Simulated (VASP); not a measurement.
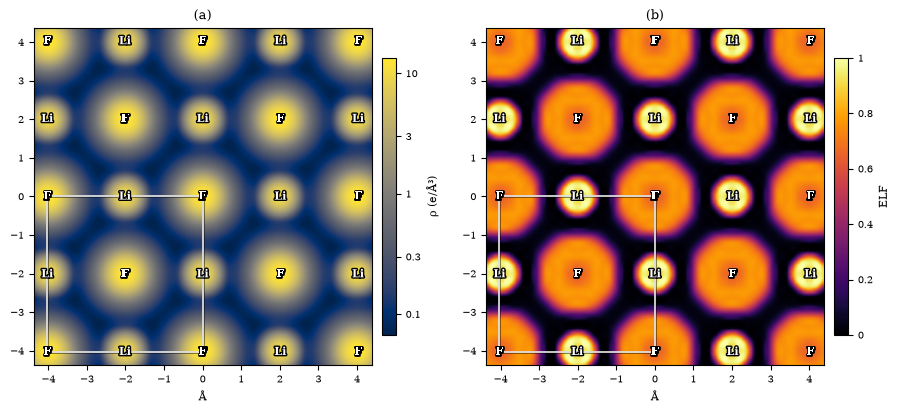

Figure. LiF. (a) valence electron density; (b) ELF on the (100) plane of the conventional cell.

Space group Fm-3m.

These are results of VASP Kohn-Sham DFT of a periodic cell, PBE with MBD-FI, VASP PAW PBE potentials, soft (VASP 6.6.1), not measurements.

The density is the valence pseudo-density of a PAW calculation; it isn't the true density close to the nuclei.

```
CELL_PARAMETERS angstrom
4.02800 0.00000 0.00000
0.00000 4.02800 0.00000
0.00000 0.00000 4.02800
ATOMIC_POSITIONS crystal
F 0.50000 0.00000 0.00000
F 0.00000 0.50000 0.00000
F 0.00000 0.00000 0.50000
F 0.50000 0.50000 0.50000
Li 0.00000 0.00000 0.00000
Li 0.00000 0.50000 0.50000
Li 0.50000 0.00000 0.50000
Li 0.50000 0.50000 0.00000
```

> What do the fields say about this system?

- The plane passes through F and Li nuclei.
- Li–F (2.01 Å): ρ at the midpoint is about 0.27 e/Å³; the ELF peaks at about 0.75 in the valence shell of F, 0.8 Å from its nucleus, and is about 0.40 at the midpoint: a largely ionic contact.
- Between the atoms the lowest density in this plane is 0.07 e/Å³.

> Does the calculation make it a metal, or give it a gap?

It is gapped, with a Kohn–Sham gap of 9.2 eV on the k-point mesh, an upper bound to the gap of this method.

Cost: the VASP run behind this (8 atoms in its input) needed 2.1 min of wall time on one MPI rank of Intel Xeon Platinum 8259CL (Skylake/Cascade Lake). The host was shared, so the time is rough.

A closer look at the VASP input:

There is a fault in the input of the VASP run above. ENCUT = 400 eV lies below the default cutoff (ENMAX) of the Li_sv potential. An incomplete basis shows most in the stress, where it acts as a false pressure (Pulay stress), and so also in a relaxed cell. The usual choice for stresses is about 1.3 times the largest ENMAX.

The run was repeated with this line in the INCAR, and nothing else changed:

```
ENCUT = 650
```

|  | first run | second run |
| --- | --- | --- |
| pressure (GPa) | -1.68 | 1.09 |
| gap on the k mesh (eV) | 9.24 | 9.08 |

With the change the pressure rises by 2.77 GPa and the gap falls by 0.16 eV. As far as this setting goes, the second run's values are the better ones. The other settings and the input cell are as before, and weren't tested.

Both runs used VASP 6.6.1, the later one in a build with local bug fixes that don't change this comparison. The second took 128 s on one core of an Intel Xeon Platinum 8375C, on a shared host.

The commands of the calculation were:

```sh
ase convert -i cif -o vasp LiF.cif POSCAR
cat potpaw_PBE.64/F_s/POTCAR potpaw_PBE.64/Li_sv/POTCAR > POTCAR
mpirun -np 1 vasp_std > vasp.out
```
